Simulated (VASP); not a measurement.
Consider AlP (slab).

```
CELL_PARAMETERS angstrom
5.45100 0.00000 0.00000
0.00000 3.85444 0.00000
0.00000 0.00000 18.49054
ATOMIC_POSITIONS crystal
Al 0.50000 0.50000 0.13520
Al 0.00000 0.00000 0.23943
Al 0.50000 0.50000 0.34366
Al 0.00000 0.00000 0.44789
Al 0.50000 0.50000 0.55211
Al 0.00000 0.00000 0.65634
Al 0.50000 0.50000 0.76057
Al 0.00000 0.00000 0.86480
P 0.75000 0.00000 0.13520
P 0.25000 0.50000 0.23943
P 0.75000 0.00000 0.34366
P 0.25000 0.50000 0.44789
P 0.75000 0.00000 0.55211
P 0.25000 0.50000 0.65634
P 0.75000 0.00000 0.76057
P 0.25000 0.50000 0.86480
```

Not relaxed (largest force 1.9 eV/Å).

Method: Kohn-Sham DFT of a periodic cell, PBEsol, VASP PAW PBE potentials, recommended in VASP 6.6.1.

What can the converged valence pseudo-density tell about the bonding?

Al–P (2.36 Å): the density is about 0.52 e/Å³ at the midpoint.

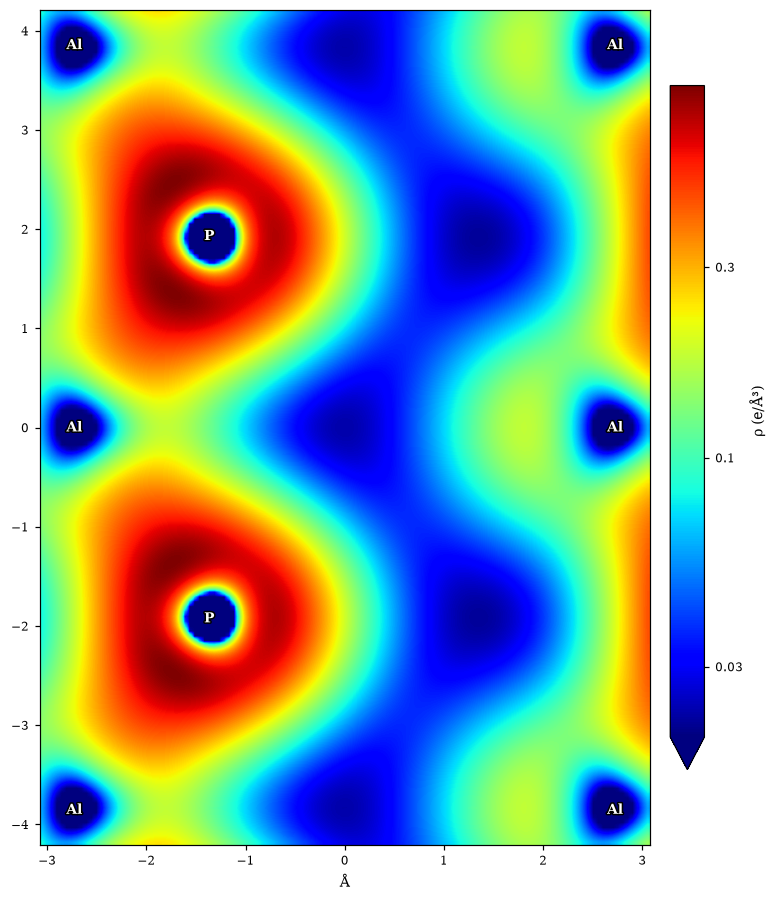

Computed valence pseudo-density on the (001) plane of the calculation cell. 

Run time: the VASP run behind this took 73 s of wall time on 8 MPI ranks of Intel Xeon Platinum 8488C (Sapphire Rapids). Launch command: `mpirun -np 8 vasp_std > vasp.out`. The host was shared, so the time is rough.

Follow-up:

There is a warning in the output of the VASP run above:

```
The minimum charge density times volume of the cell along the axis
of the dipole correction is larger 1E-1, which could mean that your
workfunction is not accurate as there is no field free region in
your cell. Please consider either increasing the size of your cell
along the dipole correction (vacuum dimension) or perhaps
increasing the precision of your calculation.
```

The vacuum is too thin. The density hasn't died away where the dipole correction puts its step in the potential, so the correction isn't reliable.

The run was repeated with 8 Å more vacuum around the slab, and nothing else changed.

The warning no longer appears.

|  | first run | second run |
| --- | --- | --- |
| energy per atom, σ → 0 (eV) | -5.2520 | -5.2478 |
| largest force on an atom (eV/Å) | 1.877 | 1.969 |

With the change the largest force rises by 0.092 eV/Å and the energy per atom rises by 0.0042 eV. As far as this setting goes, the second run's values are the better ones. The other settings are as before, and weren't tested. A separate warning, that VASP found no points to average the vacuum level over, does appear in the second run's output, so the level should be checked against the potential.

Both runs used VASP 6.6.1, the later one in a build with local bug fixes that don't change this comparison. The second took 10 min on one core of an Intel Xeon Platinum 8375C, on a shared host.
